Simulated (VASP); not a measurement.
The cell below is BN (P6_3/mmc, No. 194). Source of the atomic positions: the end point of a relaxation with VASP Kohn-Sham DFT of a periodic cell, LDA, VASP PAW LDA potentials, recommended (VASP 6.6.1).

```
B N
1.0
     2.47219    0.00000    0.00000
    -1.23609    2.14098    0.00000
     0.00000    0.00000    5.63213
B N
2 2
Direct
  0.33333 0.66667 0.25000
  0.66667 0.33333 0.75000
  0.33333 0.66667 0.75000
  0.66667 0.33333 0.25000
```

Atoms are hard spheres with Shannon crystal radii (six-coordinate where tabulated): B 0.41 Å, N 1.32 Å.

Q: Find the largest hole by geometry, and further ones that a grid search gives (radius above 0.15 Å; smaller ones may be missed, and maxima closer than 0.25 Å are merged).

A:
```
hole  site              x, y, z  radius (Å)   nearest atoms        shape
  V1    2a  0.000, 0.000, 0.000        0.68             6 N   octahedral
  V2    4f  0.333, 0.667, 0.064        0.45  4 N (then 1 B)  tetrahedral
```

Nearest atoms are those whose sphere lies within 0.15 Å of the hole's sphere; in brackets, those within 0.5 Å. The largest sphere that fits anywhere has a diameter of 1.37 Å; the largest that can travel through the crystal, about 0.8 Å.

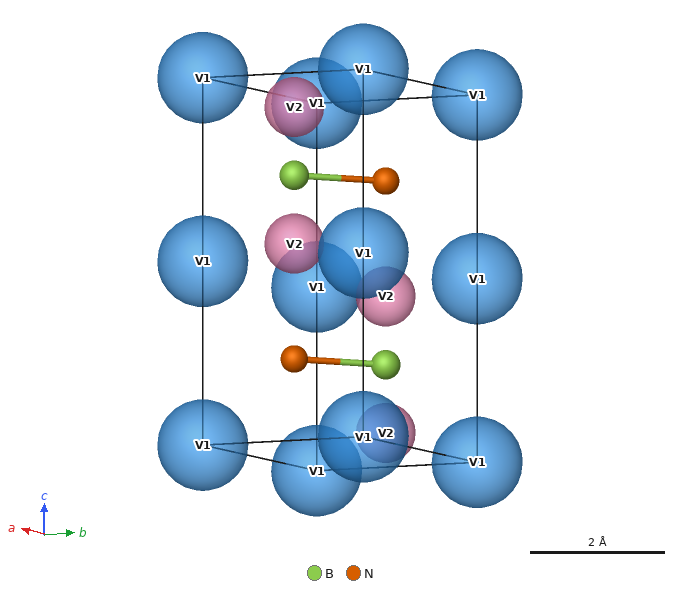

Translucent spheres (V1, V2) fill the 2 holes listed first by a grid search for holes with a radius above 0.15 Å (the largest is sure; smaller ones may be missed, and maxima closer than 0.25 Å are merged) at their true size; atoms are drawn smaller than their model radii. View from a free direction.

The LDA cell relaxation behind this (4 atoms in its input) took 11 s on one MPI rank of Intel Xeon 6975P-C (Granite Rapids). Command: `mpirun -np 1 vasp_std > vasp.out`. The host was shared with other jobs.

A closer look at the VASP input:

A setting needs another look in the VASP run above. ENCUT = 350 eV lies below the default cutoff (ENMAX) of the N potential. An incomplete basis shows most in the stress, where it acts as a false pressure (Pulay stress), and so also in a relaxed cell. The usual choice for stresses is about 1.3 times the largest ENMAX.

So the calculation was run again with this line in the INCAR, all else as before:

```
ENCUT = 520
```

|  | first run | second run |
| --- | --- | --- |
| relaxed volume per atom (Å³) | 7.45 | 8.52 |
| relaxed length of the first cell vector (Å) | 2.472 | 2.491 |
| relaxed length of the third cell vector (Å) | 5.632 | 6.345 |
| gap on the k mesh (eV) | 4.02 | 4.19 |

With the change the relaxed volume per atom grows by 1.07 Å³ (14 %) and the gap rises by 0.17 eV. As far as this setting goes, the second run's values are the better ones. But the second run ends far from its input cell, whose plane waves it kept, so it should be relaxed again from there. The other settings and the input cell are as before, and weren't tested. The table's cell vectors are those of the input file, which needn't be the axes named or drawn above.

Both runs used VASP 6.6.1, the later one in a build with local bug fixes that don't change this comparison. The second took 29 s on one core of an Intel Xeon 6975P-C, on a shared host.
